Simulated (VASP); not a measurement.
**Geometry relaxation of GaN (part 3 of 4)**

GaN (4 atoms in the cell); Kohn-Sham DFT of a periodic cell, PBE, VASP PAW PBE potentials, recommended, no spin polarisation (VASP 6.6.1); cutoff 200 eV, 12×12×6 k-mesh, Gaussian smearing of 0.02 eV. The structure derives from an entry of the Crystallography Open Database.

Geometry of the input (Å; fractional positions):
```
3.1800  0.0000  0.0000
-1.5900  2.7540  0.0000
0.0000  0.0000  5.1660
Ga 0.3333  0.6667  0.0000
Ga 0.6667  0.3333  0.5000
N  0.3333  0.6667  0.3750
N  0.6667  0.3333  0.8750
```

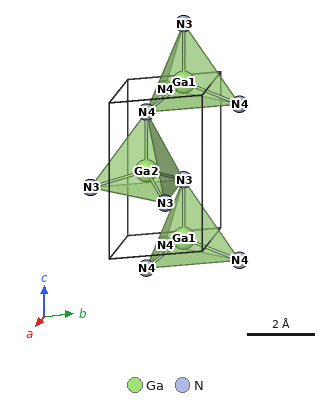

Fig. 1: The geometry at step 7, counting from 0 (polyhedral view of the cell of the calculation, seen slightly off an axis; polyhedra are completed across the faces of the cell; atoms are numbered from 1 in the order of the input).

## Parts of OUTCAR, continued
```
 -----------------------------------------------------------------------------------
     -0.00000      1.74912      0.00346         0.000000      0.000000     -0.325442
      1.51478      0.87456      2.46657         0.000000     -0.000000     -0.325442
     -0.00000      1.74912      1.84388        -0.000000     -0.000000      0.325442
      1.51478      0.87456      4.30700        -0.000000      0.000000      0.325442
 -----------------------------------------------------------------------------------
    total drift:                               -0.000013     -0.000000      0.028366

  FREE ENERGIE OF THE ION-ELECTRON SYSTEM (eV)
  ---------------------------------------------------
  free  energy   TOTEN  =       -26.9235738876 eV

  energy  without entropy=      -26.9235738876  energy(sigma->0) =      -26.92357389

[... ionic steps 4 to 15 ...]

--------------------------------------- Ionic step       16  -------------------------------------------

 number of electron      36.0000157 magnetization

------------------------ aborting loop because EDIFF is reached ----------------------------------------

  FORCE on cell =-STRESS in cart. coord.  units (eV):
  Direction    XX          YY          ZZ          XY          YZ          ZX
  --------------------------------------------------------------------------------------
  -------------------------------------------------------------------------------------
  Total       -0.0060006     -0.0060006      0.0033710      0.0000000      0.0000000      0.0000000
  in kB       -0.2641033     -0.2641033      0.1483670      0.0000000      0.0000000      0.0000000
  external PRESSURE =      -0.1266132 kB  Pullay stress =       0.0000000 kB

 VOLUME and BASIS-vectors are now :
 -----------------------------------------------------------------------------
  energy-cutoff  :      200.00
  volume of cell :       36.40
      direct lattice vectors                 reciprocal lattice vectors
     2.955650705 -0.000000000 -0.000000000     0.338334973  0.195337788 -0.000000000
    -1.477825352  2.559668592  0.000000000     0.000000000  0.390675575 -0.000000000
     0.000000000  0.000000000  4.811636856     0.000000000 -0.000000000  0.207829483

 POSITION                                       TOTAL-FORCE (eV/Angst)
 -----------------------------------------------------------------------------------
     -0.00000      1.70645      4.80821        -0.000000     -0.000000     -0.002580
      1.47783      0.85322      2.40239        -0.000000     -0.000000     -0.002580
     -0.00000      1.70645      1.80779         0.000000     -0.000000      0.002580
      1.47783      0.85322      4.21361         0.000000      0.000000      0.002580
 -----------------------------------------------------------------------------------
    total drift:                               -0.000006      0.000011      0.017584

  FREE ENERGIE OF THE ION-ELECTRON SYSTEM (eV)
  ---------------------------------------------------
  free  energy   TOTEN  =       -27.3079095833 eV

  energy  without entropy=      -27.3079095833  energy(sigma->0) =      -27.30790958

--------------------------------------- Ionic step       17  -------------------------------------------

 number of electron      36.0000157 magnetization

------------------------ aborting loop because EDIFF is reached ----------------------------------------

  FORCE on cell =-STRESS in cart. coord.  units (eV):
  Direction    XX          YY          ZZ          XY          YZ          ZX
  --------------------------------------------------------------------------------------
  -------------------------------------------------------------------------------------
  Total        0.0149278      0.0149278      0.0062138      0.0000000      0.0000000     -0.0000000
  in kB        0.6570645      0.6570645      0.2735091      0.0000000      0.0000000     -0.0000000
  external PRESSURE =       0.5292127 kB  Pullay stress =       0.0000000 kB

 VOLUME and BASIS-vectors are now :
 -----------------------------------------------------------------------------
  energy-cutoff  :      200.00
  volume of cell :       36.40
      direct lattice vectors                 reciprocal lattice vectors
     2.955567499 -0.000000000  0.000000000     0.338344497  0.195343287 -0.000000000
    -1.477783749  2.559596533 -0.000000000     0.000000000  0.390686574 -0.000000000
     0.000000000  0.000000000  4.811559961    -0.000000000  0.000000000  0.207832804

 POSITION                                       TOTAL-FORCE (eV/Angst)
 -----------------------------------------------------------------------------------
     -0.00000      1.70640      4.80805         0.000000     -0.000000      0.001889
      1.47778      0.85320      2.40227         0.000000      0.000000      0.001889
     -0.00000      1.70640      1.80784        -0.000000     -0.000000     -0.001889
      1.47778      0.85320      4.21362        -0.000000     -0.000000     -0.001889
 -----------------------------------------------------------------------------------
    total drift:                               -0.000006      0.000011      0.018503

  FREE ENERGIE OF THE ION-ELECTRON SYSTEM (eV)
  ---------------------------------------------------
  free  energy   TOTEN  =       -27.3079095837 eV

  energy  without entropy=      -27.3079095837  energy(sigma->0) =      -27.30790958

--------------------------------------- Ionic step       18  -------------------------------------------

 number of electron      36.0000157 magnetization

 Free energy of the ion-electron system (eV)
  ---------------------------------------------------
  ext. energy  EPLUGINS =         0.00000000
  ---------------------------------------------------
  free energy    TOTEN  =       -27.30790987 eV

  energy without entropy =      -27.30790987  energy(sigma->0) =      -27.30790987

 E-fermi :   8.4522     XC(G=0): -12.9567

 val. band max:        8.2865209372   @ k =   0.0000   0.0000   0.0000
 cond. band min:      11.2451214229   @ k =   0.0000   0.0000   0.0000
 fundamental gap:      2.9586004857
 Fermi energy:         8.4521597668

 k-point     1 :       0.0000    0.0000    0.0000
  band No.  band energies     occupation
      1     -10.3620      2.00000
      2      -8.7128      2.00000
      3      -5.8281      2.00000
      4      -5.8134      2.00000
      5      -5.8134      2.00000
      6      -5.6709      2.00000
      7      -5.6709      2.00000
      8      -5.2984      2.00000
      9      -5.2984      2.00000
     10      -5.0930      2.00000
     11      -5.0930      2.00000
     12      -3.9232      2.00000
     13      -0.5071      2.00000
     14       6.8538      2.00000
     15       6.8538      2.00000
     16       8.2364      2.00000
     17       8.2865      2.00000
     18       8.2865      2.00000
     19      11.2451      0.00000
     20      13.7813      0.00000
     21      19.3253      0.00000
     22      19.3936      0.00000

 k-point     2 :       0.0833    0.0000    0.0000
  band No.  band energies     occupation
      1     -10.2669      2.00000
      2      -8.6810      2.00000
      3      -5.8268      2.00000
      4      -5.7955      2.00000
      5      -5.7900      2.00000
      6      -5.6770      2.00000
      7      -5.6586      2.00000
      8      -5.3152      2.00000
      9      -5.3049      2.00000
     10      -5.1415      2.00000
     11      -5.0957      2.00000
     12      -3.8645      2.00000
     13      -0.4172      2.00000
     14       6.2319      2.00000
     15       6.6459      2.00000
     16       7.5687      2.00000
     17       8.0862      2.00000
     18       8.1100      2.00000
     19      11.7696      0.00000
     20      14.2667      0.00000
     21      18.6470      0.00000
     22      19.0210      0.00000

 k-point     3 :       0.1667   -0.0000    0.0000
  band No.  band energies     occupation
      1      -9.9924      2.00000
      2      -8.5890      2.00000
      3      -5.7857      2.00000
      4      -5.7425      2.00000
      5      -5.7277      2.00000
      6      -5.6277      2.00000
      7      -5.5800      2.00000
      8      -5.3364      2.00000
      9      -5.2989      2.00000
     10      -5.1959      2.00000
     11      -5.0844      2.00000
     12      -3.6928      2.00000
     13      -0.0390      2.00000
     14       4.9051      2.00000
     15       6.1794      2.00000
     16       6.4344      2.00000
     17       7.8623      2.00000
     18       7.8694      2.00000
     19      12.7699      0.00000
     20      15.2108      0.00000
     21      17.5302      0.00000
     22      18.4448      0.00000

 k-point     4 :       0.2500   -0.0000    0.0000
  band No.  band energies     occupation
      1      -9.5997      2.00000
      2      -8.4801      2.00000
      3      -5.7429      2.00000
      4      -5.6895      2.00000
      5      -5.6433      2.00000
      6      -5.5109      2.00000
      7      -5.4798      2.00000
      8      -5.3710      2.00000
      9      -5.2615      2.00000
     10      -5.2326      2.00000
     11      -5.0726      2.00000
     12      -3.4610      2.00000
     13       0.5463      2.00000
     14       3.2988      2.00000
     15       5.1063      2.00000
     16       5.6482      2.00000
     17       7.3352      2.00000
     18       7.5437      2.00000
     19      13.5964      0.00000
     20      15.4240      0.00000
     21      16.5806      0.00000
     22      18.2663      0.00000

 k-point     5 :       0.3333    0.0000    0.0000
  band No.  band energies     occupation
      1      -9.1877      2.00000
      2      -8.4013      2.00000
      3      -5.7380      2.00000
      4      -5.6682      2.00000
      5      -5.5636      2.00000
      6      -5.4025      2.00000
      7      -5.3741      2.00000
      8      -5.3354      2.00000
      9      -5.2023      2.00000
     10      -5.1249      2.00000
     11      -5.0600      2.00000
     12      -3.2584      2.00000
     13       1.1096      2.00000
     14       1.9334      2.00000
     15       3.8018      2.00000
     16       5.1146      2.00000
     17       6.5422      2.00000
     18       7.2404      2.00000
     19      13.9105      0.00000
     20      15.2135      0.00000
     21      15.5883      0.00000
     22      18.4469      0.00000

 [... the levels of 18 k-points are left out ...]

 k-point    24 :       0.3333    0.0000    0.1667
  band No.  band energies     occupation
      1      -9.1151      2.00000
      2      -8.4250      2.00000
      3      -5.7444      2.00000
      4      -5.6469      2.00000
      5      -5.5958      2.00000
      6      -5.4101      2.00000
      7      -5.3955      2.00000
      8      -5.3204      2.00000
      9      -5.1965      2.00000
     10      -5.0844      2.00000
     11      -5.0674      2.00000
     12      -3.5366      2.00000
     13       1.1097      2.00000
     14       2.5138      2.00000
     15       3.5417      2.00000
     16       5.2363      2.00000
     17       6.6621      2.00000
     18       7.0746      2.00000
     19      13.5478      0.00000
     20      14.7927      0.00000
     21      16.5166      0.00000
     22      18.1810      0.00000

 [... further k-points ...]

------------------------ aborting loop because EDIFF is reached ----------------------------------------

  FORCE on cell =-STRESS in cart. coord.  units (eV):
  Direction    XX          YY          ZZ          XY          YZ          ZX
  --------------------------------------------------------------------------------------
  -------------------------------------------------------------------------------------
  Total        0.0007750      0.0007750      0.0022638      0.0000000      0.0000000      0.0000000
  in kB        0.0341089      0.0341089      0.0996409      0.0000000      0.0000000      0.0000000
  external PRESSURE =       0.0559529 kB  Pullay stress =       0.0000000 kB

 VOLUME and BASIS-vectors are now :
 -----------------------------------------------------------------------------
  energy-cutoff  :      200.00
  volume of cell :       36.40
      direct lattice vectors                 reciprocal lattice vectors
     2.955615652 -0.000000000 -0.000000000     0.338338985  0.195340104 -0.000000000
    -1.477807826  2.559638235  0.000000000     0.000000000  0.390680209 -0.000000000
     0.000000000  0.000000000  4.811604461     0.000000000 -0.000000000  0.207830882

 POSITION                                       TOTAL-FORCE (eV/Angst)
 -----------------------------------------------------------------------------------
     -0.00000      1.70643      4.80814         0.000000      0.000000     -0.000607
      1.47781      0.85321      2.40234        -0.000000     -0.000000     -0.000607
     -0.00000      1.70643      1.80781        -0.000000      0.000000      0.000607
      1.47781      0.85321      4.21362         0.000000      0.000000      0.000607
 -----------------------------------------------------------------------------------
    total drift:                               -0.000006      0.000011      0.017603

  FREE ENERGIE OF THE ION-ELECTRON SYSTEM (eV)
  ---------------------------------------------------
  free  energy   TOTEN  =       -27.3079098745 eV

  energy  without entropy=      -27.3079098745  energy(sigma->0) =      -27.30790987

 reached required accuracy - stopping structural energy minimisation
```

## CONTCAR
```
GaN
   1.00000000000000
     2.9556156517174363   -0.0000000000000000   -0.0000000000000000
    -1.4778078258587182    2.5596382350315534    0.0000000000000000
     0.0000000000000000    0.0000000000000000    4.8116044612266968
  Ga              N
     2     2
Direct
     0.3333333300000021    0.6666666699999979    0.9992806182061112
     0.6666666699999979    0.3333333300000021    0.4992806182061114
     0.3333333300000021    0.6666666699999979    0.3757193817938885
     0.6666666699999979    0.3333333300000021    0.8757193817938888

  0.00000000E+00  0.00000000E+00  0.00000000E+00
  0.00000000E+00  0.00000000E+00  0.00000000E+00
  0.00000000E+00  0.00000000E+00  0.00000000E+00
  0.00000000E+00  0.00000000E+00  0.00000000E+00
```

## Trajectory as extended XYZ (Å, eV, eV/Å), 18 frames, from step=0 to step=17
```
4
Lattice="3.1800 0.0000 0.0000 -1.5900 2.7540 0.0000 0.0000 0.0000 5.1660" Properties=species:S:1:pos:R:3:forces:R:3 step=0 energy=-23.85116
Ga    0.0000    1.8360    0.0000    0.0000   0.0000  -0.1698
Ga    1.5900    0.9180    2.5830    0.0000   0.0000  -0.1698
N     0.0000    1.8360    1.9372    0.0000   0.0000   0.1698
N     1.5900    0.9180    4.5202    0.0000   0.0000   0.1698
4
Lattice="1.9181 0.0000 -0.0000 -0.9591 1.6612 0.0000 -0.0000 0.0000 3.1549" Properties=species:S:1:pos:R:3:forces:R:3 step=1 energy=163.38832
Ga    0.0000    1.1074    3.1499    0.0000   0.0000  11.5609
Ga    0.9591    0.5537    1.5725    0.0000   0.0000  11.5609
N     0.0000    1.1074    1.1881    0.0000   0.0000 -11.5609
N     0.9591    0.5537    2.7656    0.0000   0.0000 -11.5609
4
Lattice="3.0296 0.0000 -0.0000 -1.5148 2.6237 0.0000 -0.0000 0.0000 4.9262" Properties=species:S:1:pos:R:3:forces:R:3 step=2 energy=-26.92357
Ga    0.0000    1.7491    0.0035    0.0000   0.0000  -0.3254
Ga    1.5148    0.8746    2.4666    0.0000   0.0000  -0.3254
N     0.0000    1.7491    1.8439    0.0000   0.0000   0.3254
N     1.5148    0.8746    4.3070    0.0000   0.0000   0.3254
4
Lattice="3.0023 0.0000 -0.0000 -1.5011 2.6000 0.0000 -0.0000 0.0000 4.8827" Properties=species:S:1:pos:R:3:forces:R:3 step=3 energy=-27.15261
Ga    0.0000    1.7334    0.0032    0.0000   0.0000  -0.3282
Ga    1.5011    0.8667    2.4446    0.0000   0.0000  -0.3282
N     0.0000    1.7334    1.8278    0.0000   0.0000   0.3282
N     1.5011    0.8667    4.2692    0.0000   0.0000   0.3282
4
Lattice="2.9569 0.0000 -0.0000 -1.4785 2.5608 0.0000 -0.0000 0.0000 4.8105" Properties=species:S:1:pos:R:3:forces:R:3 step=4 energy=-27.30341
Ga    0.0000    1.7072    0.0029    0.0000   0.0000  -0.3291
Ga    1.4785    0.8536    2.4082    0.0000   0.0000  -0.3291
N     0.0000    1.7072    1.8010    0.0000   0.0000   0.3291
N     1.4785    0.8536    4.2063    0.0000   0.0000   0.3291
4
Lattice="2.9525 0.0000 -0.0000 -1.4762 2.5569 0.0000 -0.0000 0.0000 4.8034" Properties=species:S:1:pos:R:3:forces:R:3 step=5 energy=-27.30246
Ga    0.0000    1.7046    0.0029    0.0000   0.0000  -0.3288
Ga    1.4762    0.8523    2.4046    0.0000   0.0000  -0.3288
N     0.0000    1.7046    1.7984    0.0000   0.0000   0.3288
N     1.4762    0.8523    4.2001    0.0000   0.0000   0.3288
4
Lattice="2.9548 -0.0000 -0.0000 -1.4774 2.5589 0.0000 0.0000 0.0000 4.8746" Properties=species:S:1:pos:R:3:forces:R:3 step=6 energy=-27.26722
Ga    0.0000    1.7060    4.8640    0.0000   0.0000   0.6637
Ga    1.4774    0.8530    2.4267    0.0000   0.0000   0.6637
N     0.0000    1.7060    1.8385    0.0000   0.0000  -0.6637
N     1.4774    0.8530    4.2758    0.0000   0.0000  -0.6637
4
Lattice="2.9531 -0.0000 -0.0000 -1.4765 2.5574 0.0000 -0.0000 0.0000 4.8216" Properties=species:S:1:pos:R:3:forces:R:3 step=7 energy=-27.30746
Ga    0.0000    1.7050    4.8209    0.0000   0.0000  -0.0408
Ga    1.4765    0.8525    2.4101    0.0000   0.0000  -0.0408
N     0.0000    1.7050    1.8088    0.0000   0.0000   0.0408
N     1.4765    0.8525    4.2195    0.0000   0.0000   0.0408
4
Lattice="2.9531 -0.0000 -0.0000 -1.4765 2.5574 0.0000 -0.0000 0.0000 4.8212" Properties=species:S:1:pos:R:3:forces:R:3 step=8 energy=-27.30746
Ga    0.0000    1.7050    4.8206    0.0000   0.0000  -0.0461
Ga    1.4765    0.8525    2.4100    0.0000   0.0000  -0.0461
N     0.0000    1.7050    1.8085    0.0000   0.0000   0.0461
N     1.4765    0.8525    4.2192    0.0000   0.0000   0.0461
4
Lattice="2.9537 -0.0000 -0.0000 -1.4769 2.5580 0.0000 -0.0000 0.0000 4.8153" Properties=species:S:1:pos:R:3:forces:R:3 step=9 energy=-27.30780
Ga    0.0000    1.7053    4.8130    0.0000   0.0000  -0.0091
Ga    1.4769    0.8527    2.4053    0.0000   0.0000  -0.0091
N     0.0000    1.7053    1.8081    0.0000   0.0000   0.0091
N     1.4769    0.8527    4.2157    0.0000   0.0000   0.0091
4
Lattice="2.9539 -0.0000 -0.0000 -1.4770 2.5582 0.0000 -0.0000 0.0000 4.8133" Properties=species:S:1:pos:R:3:forces:R:3 step=10 energy=-27.30783
Ga    0.0000    1.7055    4.8104    0.0000   0.0000   0.0034
Ga    1.4770    0.8527    2.4037    0.0000   0.0000   0.0034
N     0.0000    1.7055    1.8079    0.0000   0.0000  -0.0034
N     1.4770    0.8527    4.2146    0.0000   0.0000  -0.0034
4
Lattice="2.9574 -0.0000 -0.0000 -1.4787 2.5612 0.0000 0.0000 0.0000 4.8106" Properties=species:S:1:pos:R:3:forces:R:3 step=11 energy=-27.30781
Ga    0.0000    1.7075    4.8067    0.0000   0.0000  -0.0080
Ga    1.4787    0.8537    2.4014    0.0000   0.0000  -0.0080
N     0.0000    1.7075    1.8078    0.0000   0.0000   0.0080
N     1.4787    0.8537    4.2131    0.0000   0.0000   0.0080
4
Lattice="2.9556 -0.0000 -0.0000 -1.4778 2.5596 0.0000 0.0000 0.0000 4.8120" Properties=species:S:1:pos:R:3:forces:R:3 step=12 energy=-27.30791
Ga    0.0000    1.7064    4.8087    0.0000   0.0000  -0.0018
Ga    1.4778    0.8532    2.4026    0.0000   0.0000  -0.0018
N     0.0000    1.7064    1.8079    0.0000   0.0000   0.0018
N     1.4778    0.8532    4.2139    0.0000   0.0000   0.0018
4
Lattice="2.9556 -0.0000 -0.0000 -1.4778 2.5596 0.0000 0.0000 0.0000 4.8120" Properties=species:S:1:pos:R:3:forces:R:3 step=13 energy=-27.30791
Ga    0.0000    1.7064    4.8086    0.0000   0.0000  -0.0015
Ga    1.4778    0.8532    2.4026    0.0000   0.0000  -0.0015
N     0.0000    1.7064    1.8079    0.0000   0.0000   0.0015
N     1.4778    0.8532    4.2139    0.0000   0.0000   0.0015
4
Lattice="2.9557 -0.0000 0.0000 -1.4778 2.5597 0.0000 0.0000 0.0000 4.8114" Properties=species:S:1:pos:R:3:forces:R:3 step=14 energy=-27.30791
Ga    0.0000    1.7065    4.8080    0.0000   0.0000  -0.0026
Ga    1.4778    0.8532    2.4022    0.0000   0.0000  -0.0026
N     0.0000    1.7065    1.8077    0.0000   0.0000   0.0026
N     1.4778    0.8532    4.2134    0.0000   0.0000   0.0026
```

(Continued in part 4 of 4.)

Cost: the PBE cell relaxation behind this (4 atoms in its input) took 60 s of wall time on 4 MPI ranks of AMD EPYC 7R13 (Zen 3). Launch command: `mpirun -np 4 vasp_std > vasp.out`. The host was shared with other jobs, which can slow a run.

Follow-up:

A setting needs another look in the VASP run above. ENCUT = 200 eV lies below the default cutoff (ENMAX) of the N potential. An incomplete basis shows most in the stress, where it acts as a false pressure (Pulay stress), and so also in a relaxed cell. The usual choice for stresses is about 1.3 times the largest ENMAX.

The run was repeated with this line in the INCAR, and nothing else changed:

```
ENCUT = 520
```

|  | first run | second run |
| --- | --- | --- |
| relaxed volume per atom (Å³) | 9.10 | 11.76 |
| relaxed length of the first cell vector (Å) | 2.956 | 3.219 |
| relaxed length of the third cell vector (Å) | 4.812 | 5.244 |
| gap on the k mesh (eV) | 2.96 | 1.71 |

With the change the relaxed volume per atom grows by 2.66 Å³ (29 %) and the gap falls by 1.25 eV. As far as this setting goes, the second run's values are the better ones. The other settings and the input cell are as before, and weren't tested.

Both runs used VASP 6.6.1, the later one in a build with local bug fixes that don't change this comparison. The second took 149 s on one core of an Intel Xeon 6975P-C, on a shared host.
